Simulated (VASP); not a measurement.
**Run report: InSb, single-point calculation**

The run: single-point calculation of InSb (F-43m, 2 atoms in the cell). Method and program: Kohn-Sham DFT of a periodic cell, PBE, VASP PAW PBE potentials, recommended, no spin polarisation (VASP 6.6.1).

The structure derives from an entry of the Crystallography Open Database.

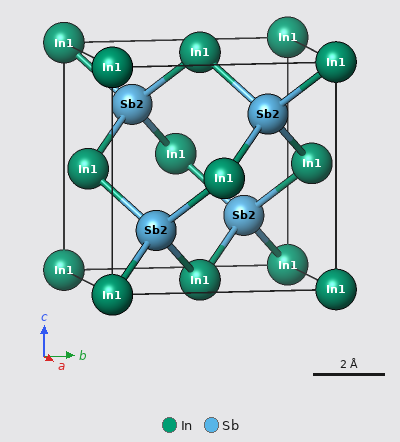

**Figure 1.** The structure as given in the input (ball-and-stick view of the cell 4 times as large as that of the calculation, set on its symmetry axes, seen slightly off an axis; atoms are numbered from 1 in the order of the input). Near neighbours in the crystal (not all of them lie inside the picture): In has 4 Sb at 2.81 Å; Sb has 4 In at 2.81 Å.

INCAR
```
SYSTEM = InSb
ALGO = Normal ; EDIFF = 1E-7
ENCUT = 200 ; GGA = PE
ISIF = 2 ; ISMEAR = 0
LASPH = .TRUE. ; LCHARG = .FALSE.
LREAL = .FALSE. ; LWAVE = .FALSE.
NBANDS = 16 ; NELM = 80
PREC = Accurate ; SIGMA = 0.02
```

KPOINTS
```
k-points
0
G
  6 6 6
  0 0 0
```

POSCAR
```
InSb
1.0
    0.0000000000      3.2391000000      3.2391000000
    3.2391000000      0.0000000000      3.2391000000
    3.2391000000      3.2391000000      0.0000000000
In Sb
1 1
Direct
    0.0000000000      0.0000000000      0.0000000000
    0.2500000000      0.2500000000      0.2500000000
```

Run on 1 thread of Intel Xeon (Granite Rapids), 64 GiB of memory available, shared host.

Launch command:
```bash
mpirun -np 1 vasp_std > vasp.out
```

OSZICAR
```
N       E                     dE             d eps       ncg     rms          rms(c)
DAV:   1     0.735906056612E+02    0.73591E+02   -0.49767E+03   536   0.496E+02
DAV:   2    -0.394918143666E+01   -0.77540E+02   -0.76406E+02   592   0.182E+02
DAV:   3    -0.685842619042E+01   -0.29092E+01   -0.29066E+01   656   0.397E+01
DAV:   4    -0.689230018859E+01   -0.33874E-01   -0.33872E-01   624   0.470E+00
DAV:   5    -0.689330978263E+01   -0.10096E-02   -0.10096E-02   664   0.687E-01    0.437E+00
DAV:   6    -0.677832186337E+01    0.11499E+00   -0.18095E-01   672   0.548E+00    0.250E+00
DAV:   7    -0.676392847511E+01    0.14393E-01   -0.79687E-02   680   0.246E+00    0.712E-01
DAV:   8    -0.676472521576E+01   -0.79674E-03   -0.87930E-03   600   0.933E-01    0.272E-01
DAV:   9    -0.676544415060E+01   -0.71893E-03   -0.98291E-04   616   0.241E-01    0.885E-02
DAV:  10    -0.676547580941E+01   -0.31659E-04   -0.37670E-05   648   0.409E-02    0.340E-02
DAV:  11    -0.676551882011E+01   -0.43011E-04   -0.81625E-05   600   0.501E-02    0.302E-02
DAV:  12    -0.676552012849E+01   -0.13084E-05   -0.17508E-06   600   0.697E-03    0.113E-02
DAV:  13    -0.676552104799E+01   -0.91950E-06   -0.14619E-06   648   0.752E-03    0.660E-03
DAV:  14    -0.676552065602E+01    0.39197E-06   -0.13621E-07   544   0.183E-03    0.183E-03
DAV:  15    -0.676552061123E+01    0.44783E-07   -0.32809E-08   448   0.940E-04
   1 F= -.67655206E+01 E0= -.67654492E+01  d E =-.142835E-03
```

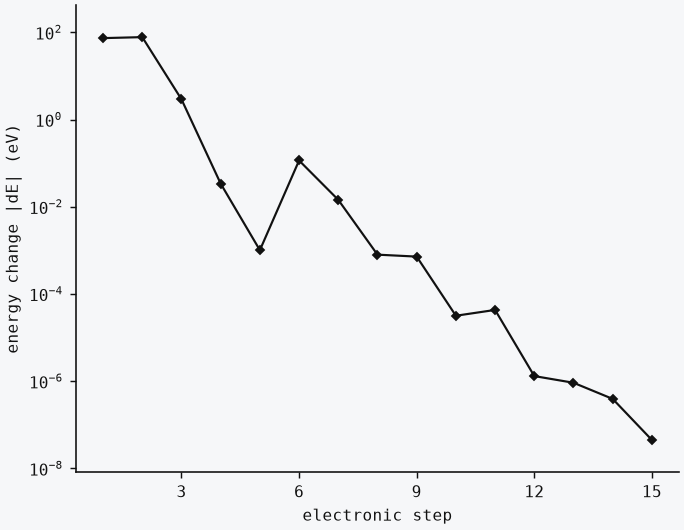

**Figure 2.** Convergence of the self-consistent field: energy change |dE| against the electronic step. It takes 15 electronic steps. The density is held fixed in the first few steps, and dE rises again when its update begins.

Parts of OUTCAR
```
SYSTEM = InSb
   EDIFF = 1E-7
   ENCUT = 200
   GGA = PE
   ISIF = 2
   ISMEAR = 0
   LASPH = .TRUE.
   LREAL = .FALSE.
   NELM = 80
   PREC = Accurate

 ion  position               nearest neighbor table
   1  0.000  0.000  0.000-   2 2.81   2 2.81   2 2.81   2 2.81
   2  0.250  0.250  0.250-   1 2.81   1 2.81   1 2.81   1 2.81

  LATTYP: Found a face centered cubic cell.
 ALAT       =     6.4782000000

  Lattice vectors:

 A1 = (   0.0000000000,   3.2391000000,   3.2391000000)
 A2 = (   3.2391000000,   0.0000000000,   3.2391000000)
 A3 = (   3.2391000000,   3.2391000000,   0.0000000000)

Analysis of symmetry for initial positions (statically):
=====================================================================
 Subroutine PRICEL returns:
 Original cell was already a primitive cell.

 Routine SETGRP: Setting up the symmetry group for a
 face centered cubic supercell.

 Subroutine GETGRP returns: Found 24 space group operations
 (whereof 24 operations were pure point group operations)
 out of a pool of 48 trial point group operations.

The static configuration has the point symmetry T_d .

Analysis of symmetry for dynamics (positions and initial velocities):
=====================================================================
 Subroutine PRICEL returns:
 Original cell was already a primitive cell.

 Routine SETGRP: Setting up the symmetry group for a
 face centered cubic supercell.

 Subroutine GETGRP returns: Found 24 space group operations
 (whereof 24 operations were pure point group operations)
 out of a pool of 48 trial point group operations.

The dynamic configuration has the point symmetry T_d .

 Subroutine INISYM returns: Found 24 space group operations
 (whereof 24 operations are pure point group operations),
 and found     1 'primitive' translations

----------------------------------------------------------------------------------------

                                     Primitive cell

  volume of cell :      67.9678

  direct lattice vectors                    reciprocal lattice vectors
     0.000000000  3.239100000  3.239100000    -0.154363867  0.154363867  0.154363867
     3.239100000  0.000000000  3.239100000     0.154363867 -0.154363867  0.154363867
     3.239100000  3.239100000  0.000000000     0.154363867  0.154363867 -0.154363867

  length of vectors
     4.580779150  4.580779150  4.580779150     0.267366060  0.267366060  0.267366060

  position of ions in fractional coordinates (direct lattice)
     0.000000000  0.000000000  0.000000000
     0.250000000  0.250000000  0.250000000

  ion indices of the primitive-cell ions
   primitive index   ion index
                 1           1
                 2           2

----------------------------------------------------------------------------------------

 KPOINTS: k-points

Automatic generation of k-mesh.
 Grid dimensions read from file:
 generate k-points for:    6    6    6

 Generating k-lattice:

  Cartesian coordinates                     Fractional coordinates (reciprocal lattice)
    -0.025727311  0.025727311  0.025727311     0.166666667  0.000000000  0.000000000
     0.025727311 -0.025727311  0.025727311     0.000000000  0.166666667  0.000000000
     0.025727311  0.025727311 -0.025727311     0.000000000  0.000000000  0.166666667

  Length of vectors
     0.044561010  0.044561010  0.044561010

  Shift w.r.t. Gamma in fractional coordinates (k-lattice)
     0.000000000  0.000000000  0.000000000

 Subroutine IBZKPT returns following result:
 ===========================================

 Found     16 irreducible k-points:

 Following reciprocal coordinates:
            Coordinates               Weight
  0.000000  0.000000  0.000000      1.000000
  0.166667  0.000000  0.000000      8.000000
  0.333333  0.000000  0.000000      8.000000
  0.500000  0.000000  0.000000      4.000000
  0.166667  0.166667  0.000000      6.000000
  0.333333  0.166667  0.000000     24.000000
  0.500000  0.166667  0.000000     24.000000
 -0.333333  0.166667  0.000000     24.000000
 -0.166667  0.166667  0.000000     12.000000
  0.333333  0.333333  0.000000      6.000000
  0.500000  0.333333  0.000000     24.000000
 -0.333333  0.333333  0.000000     12.000000
  0.500000  0.500000  0.000000      3.000000
  0.500000  0.333333  0.166667     24.000000
 -0.333333  0.333333  0.166667     24.000000
 -0.333333  0.500000  0.166667     12.000000
   k-points           NKPTS =     16   k-points in BZ     NKDIM =     16   number of bands    NBANDS=     16
   number of dos      NEDOS =    301   number of ions     NIONS =      2
   total plane-waves  NPLWV =  13824
   dimension x,y,z NGX =    24 NGY =   24 NGZ =   24
   dimension x,y,z NGXF=    48 NGYF=   48 NGZF=   48
   ions per type =               1   1
   NGX,Y,Z   is equivalent  to a cutoff of   8.71,  8.71,  8.71 a.u.
   NGXF,Y,Z  is equivalent  to a cutoff of  17.42, 17.42, 17.42 a.u.
 SYSTEM =  InSb
   PREC   = accura    normal or accurate (medium, high low for compatibility)
   ISTART =      0    job   : 0-new  1-cont  2-samecut
   ICHARG =      2    charge: 1-file 2-atom 10-const
   ISPIN  =      1    spin polarized calculation?
   LNONCOLLINEAR =      F non collinear calculations
   LSORBIT =      F    spin-orbit coupling
   LASPH  =      T    aspherical Exc in radial PAW
   ENCUT  =  200.0 eV  14.70 Ry    3.83 a.u.   5.28  5.28  5.28*2*pi/ulx,y,z
   NELM   =     80;   NELMIN=  2; NELMDL= -5     # of ELM steps
   EDIFF  = 0.1E-06   stopping-criterion for ELM
   LREAL  =      F    real-space projection
   EDIFFG = 0.1E-05   stopping-criterion for IOM
   NSW    =      0    number of steps for IOM
   IBRION =     -1    ionic relax: 0-MD 1-quasi-New 2-CG
   NFREE  =      0    steps in history (QN), initial steepest desc. (CG)
   ISIF   =      2    stress and relaxation
   ISYM   =      2    0-nonsym 1-usesym 2-fastsym
   POTIM  = 0.5000    time-step for ionic-motion
   TEBEG  =    0.0;   TEEND  =   0.0 temperature during run
   PSTRESS=    0.0 pullay stress
   NELECT =      18.0000    total number of electrons
   NUPDOWN=      -1.0000    fix difference up-down
   EMIN   =  10.00;   EMAX   =-10.00  energy-range for DOS
   EFERMI =   0.00;   METHOD = LEGACY
   ISMEAR =     0;   SIGMA  =   0.02  broadening in eV -4-tet -1-fermi 0-gaus
   EFERMI_NEDOS =   21; number of points for ismear=-14 and -15
   IALGO  =     38    algorithm
   IMIX   =      4    mixing-type and parameters
     AMIX     =   0.40;   BMIX     =  1.00
     AMIX_MAG =   1.60;   BMIX_MAG =  1.00
  volume/ion in A,a.u.               =      33.98       229.33
  Fermi-wavevector in a.u.,A,eV,Ry     =   1.051311  1.986690 15.037912  1.105255
  Thomas-Fermi vector in A             =   2.186349
   LORBIT       =      0    0 simple, 1 ext, 2 COOP (PROOUT), +10 PAW based schemes
   GGA     = PE    functional components
   LHFCALC =     F    Hartree Fock is set to
   AEXX    =    0.0000 exact exchange contribution
   IVDW    =     0    specifies the selected vdW correction
   LEPSILON=     F    determine dielectric tensor
   LRPA    =     F    only Hartree local field effects (RPA)
 non-spin polarized calculation
 Gauss-broadening in eV      SIGMA  =   0.02
  energy-cutoff  :      200.00
  volume of cell :       67.97
 maximum number of plane-waves:       447
 NGX is ok and might be reduce to    24
   NGX = 11   NGY = 11   NGZ = 11

 number of electron      17.9999952 magnetization

 Free energy of the ion-electron system (eV)
  ---------------------------------------------------
  Ewald energy   TEWEN  =     -1104.41816017
  -Hartree energ DENC   =      -612.08696304
  -exchange      EXHF   =         0.00000000
  -V(xc)+E(xc)   XCENC  =        -4.30754757
  PAW double counting   =      2378.55214766    -2316.13309046
  entropy T*S    EENTRO =        -0.00014284
  eigenvalues    EBANDS =       -90.39675429
  Solvation  Ediel_sol  =         0.00000000
  ext. energy  EPLUGINS =         0.00000000
  ---------------------------------------------------
  free energy    TOTEN  =        -6.76552061 eV

  energy without entropy =       -6.76537778  energy(sigma->0) =       -6.76544919

 E-fermi :   5.1228     XC(G=0):  -8.6820     alpha+bet :-10.2401

 val. band max:        5.1167153820   @ k =   0.0000   0.0000   0.0000
 cond. band min:       5.6496441852   @ k =   0.5000   0.0000   0.0000
 fundamental gap:      0.5329288031
 Fermi energy:         5.1228050579

 k-point     1 :       0.0000    0.0000    0.0000
  band No.  band energies     occupation
      1      -9.5249      2.00000
      2      -9.5249      2.00000
      3      -9.5249      2.00000
      4      -9.4604      2.00000
      5      -9.4604      2.00000
      6      -5.6017      2.00000
      7       4.9242      2.00000
      8       5.1167      1.33338
      9       5.1167      1.33338
     10       5.1167      1.33324
     11       8.0773      0.00000
     12       8.0773      0.00000
     13       8.0773      0.00000
     14      10.8460      0.00000
     15      13.3933      0.00000
     16      13.3933      0.00000

 k-point     2 :       0.1667    0.0000    0.0000
  band No.  band energies     occupation
      1      -9.5756      2.00000
      2      -9.5439      2.00000
      3      -9.5439      2.00000
      4      -9.4769      2.00000
      5      -9.4769      2.00000
      6      -5.3533      2.00000
      7       2.6517      2.00000
      8       4.7811      2.00000
      9       4.7811      2.00000
     10       6.0975      0.00000
     11       8.5308      0.00000
     12       8.5308      0.00000
     13       8.8391      0.00000
     14      11.9539      0.00000
     15      12.4328      0.00000
     16      12.4328      0.00000

 k-point     3 :       0.3333    0.0000    0.0000
  band No.  band energies     occupation
      1      -9.5834      2.00000
      2      -9.5371      2.00000
      3      -9.5371      2.00000
      4      -9.4653      2.00000
      5      -9.4653      2.00000
      6      -4.7092      2.00000
      7       0.4972      2.00000
      8       4.3007      2.00000
      9       4.3007      2.00000
     10       5.8111      0.00000
     11       8.9316      0.00000
     12       8.9316      0.00000
     13      10.9308      0.00000
     14      11.8497      0.00000
     15      12.8543      0.00000
     16      12.8543      0.00000

 k-point     4 :       0.5000    0.0000    0.0000
  band No.  band energies     occupation
      1      -9.6117      2.00000
      2      -9.5403      2.00000
      3      -9.5403      2.00000
      4      -9.4714      2.00000
      5      -9.4714      2.00000
      6      -4.2364      2.00000
      7      -0.5060      2.00000
      8       4.1105      2.00000
      9       4.1105      2.00000
     10       5.6496      0.00000
     11       8.9257      0.00000
     12       8.9257      0.00000
     13      11.2153      0.00000
     14      13.4028      0.00000
     15      14.3192      0.00000
     16      14.3192      0.00000

 k-point     5 :       0.1667    0.1667    0.0000
  band No.  band energies     occupation
      1      -9.5811      2.00000
      2      -9.5567      2.00000
      3      -9.5567      2.00000
      4      -9.4882      2.00000
      5      -9.4751      2.00000
      6      -5.2689      2.00000
      7       2.5860      2.00000
      8       4.2556      2.00000
      9       4.2556      2.00000
     10       6.9552      0.00000
     11       7.5067      0.00000
     12       9.3526      0.00000
     13       9.3526      0.00000
     14      11.2060      0.00000
     15      12.5184      0.00000
     16      13.6739      0.00000

 [... the levels of 10 k-points are left out ...]

 k-point    16 :      -0.3333    0.5000    0.1667
  band No.  band energies     occupation
      1      -9.6245      2.00000
      2      -9.5275      2.00000
      3      -9.5258      2.00000
      4      -9.4991      2.00000
      5      -9.4770      2.00000
      6      -3.5977      2.00000
      7      -0.7244      2.00000
      8       2.3855      2.00000
      9       2.4863      2.00000
     10       7.7951      0.00000
     11       7.8532      0.00000
     12      10.8151      0.00000
     13      11.0349      0.00000
     14      14.1282      0.00000
     15      14.9072      0.00000
     16      15.6199      0.00000

------------------------ aborting loop because EDIFF is reached ----------------------------------------

  FORCE on cell =-STRESS in cart. coord.  units (eV):
  Direction    XX          YY          ZZ          XY          YZ          ZX
  --------------------------------------------------------------------------------------
  Ewald    -368.13951  -368.13951  -368.13951    -0.00000    -0.00000     0.00000
  Hartree   204.02893   204.02893   204.02893     0.00000     0.00000     0.00000
  E(xc)     -86.60408   -86.60408   -86.60408     0.00001     0.00001     0.00001
  Local    -168.78166  -168.78166  -168.78166     0.00015     0.00015     0.00015
  n-local   123.86280   124.78741   117.99526     3.21748    -1.30633     0.76418
  augment   142.07646   142.07646   142.07646    -0.00008    -0.00008    -0.00008
  Kinetic   139.30140   138.84317   134.46585     3.29986    -1.30535     1.06182
  Fock        0.00000     0.00000     0.00000     0.00000     0.00000     0.00000
  -------------------------------------------------------------------------------------
  Total       -2.1268205     -2.1268205     -2.1268205      0.0000000     -0.0000000      0.0000000
  in kB      -50.1346932    -50.1346932    -50.1346932      0.0000000     -0.0000000      0.0000000
  external PRESSURE =     -50.1346932 kB  Pullay stress =       0.0000000 kB

 VOLUME and BASIS-vectors are now :
 -----------------------------------------------------------------------------
  energy-cutoff  :      200.00
  volume of cell :       67.97
      direct lattice vectors                 reciprocal lattice vectors
     0.000000000  3.239100000  3.239100000    -0.154363867  0.154363867  0.154363867
     3.239100000  0.000000000  3.239100000     0.154363867 -0.154363867  0.154363867
     3.239100000  3.239100000  0.000000000     0.154363867  0.154363867 -0.154363867

 POSITION                                       TOTAL-FORCE (eV/Angst)
 -----------------------------------------------------------------------------------
      0.00000      0.00000      0.00000        -0.000000     -0.000000     -0.000000
      1.61955      1.61955      1.61955         0.000000      0.000000      0.000000
 -----------------------------------------------------------------------------------
    total drift:                                0.000000      0.000000     -0.000000

  FREE ENERGIE OF THE ION-ELECTRON SYSTEM (eV)
  ---------------------------------------------------
  free  energy   TOTEN  =        -6.7655206112 eV

  energy  without entropy=       -6.7653777758  energy(sigma->0) =       -6.76544919
```

CONTCAR
```
InSb
   1.00000000000000
     0.0000000000000000    3.2391000000000001    3.2391000000000001
     3.2391000000000001    0.0000000000000000    3.2391000000000001
     3.2391000000000001    3.2391000000000001    0.0000000000000000
  In              Sb
     1     1
Direct
     0.0000000000000000    0.0000000000000000    0.0000000000000000
     0.2500000000000000    0.2500000000000000    0.2500000000000000

  0.00000000E+00  0.00000000E+00  0.00000000E+00
  0.00000000E+00  0.00000000E+00  0.00000000E+00
```

Key numbers

- outcome: converged
- space group (tolerance 0.01 Å): F-43m (216)
- electrons treated: 18
- free energy: −6.7655 eV
- Fermi energy: 5.123 eV
- gap on the k-point mesh: none (metallic)
- pressure: −5.01 GPa
- largest force (length of the vector): under 0.001 eV/Å
- wall time: 3.8 s
- peak memory: 0.13 GiB

Remarks

The cell is under a tension of 5.0 GPa at this level, so it is not at its volume of zero pressure.

Follow-up:

A setting needs another look in the VASP run above. ENCUT = 200 eV lies below the default cutoff (ENMAX) of the In_d potential. An incomplete basis shows most in the stress, where it acts as a false pressure (Pulay stress), and so also in a relaxed cell. The usual choice for stresses is about 1.3 times the largest ENMAX.

The run was repeated with this line in the INCAR, and nothing else changed:

```
ENCUT = 320
```

|  | first run | second run |
| --- | --- | --- |
| pressure (GPa) | -5.01 | 2.96 |

With the change the pressure rises by 7.97 GPa. As far as this setting goes, the second run's values are the better ones. The other settings and the input cell are as before, and weren't tested. The first pressure is no guide to how far the cell lies from equilibrium.

Both runs used VASP 6.6.1, the later one in a build with local bug fixes that don't change this comparison. The second took 8.1 s on one core of an Intel Xeon 6975P-C, on a shared host.
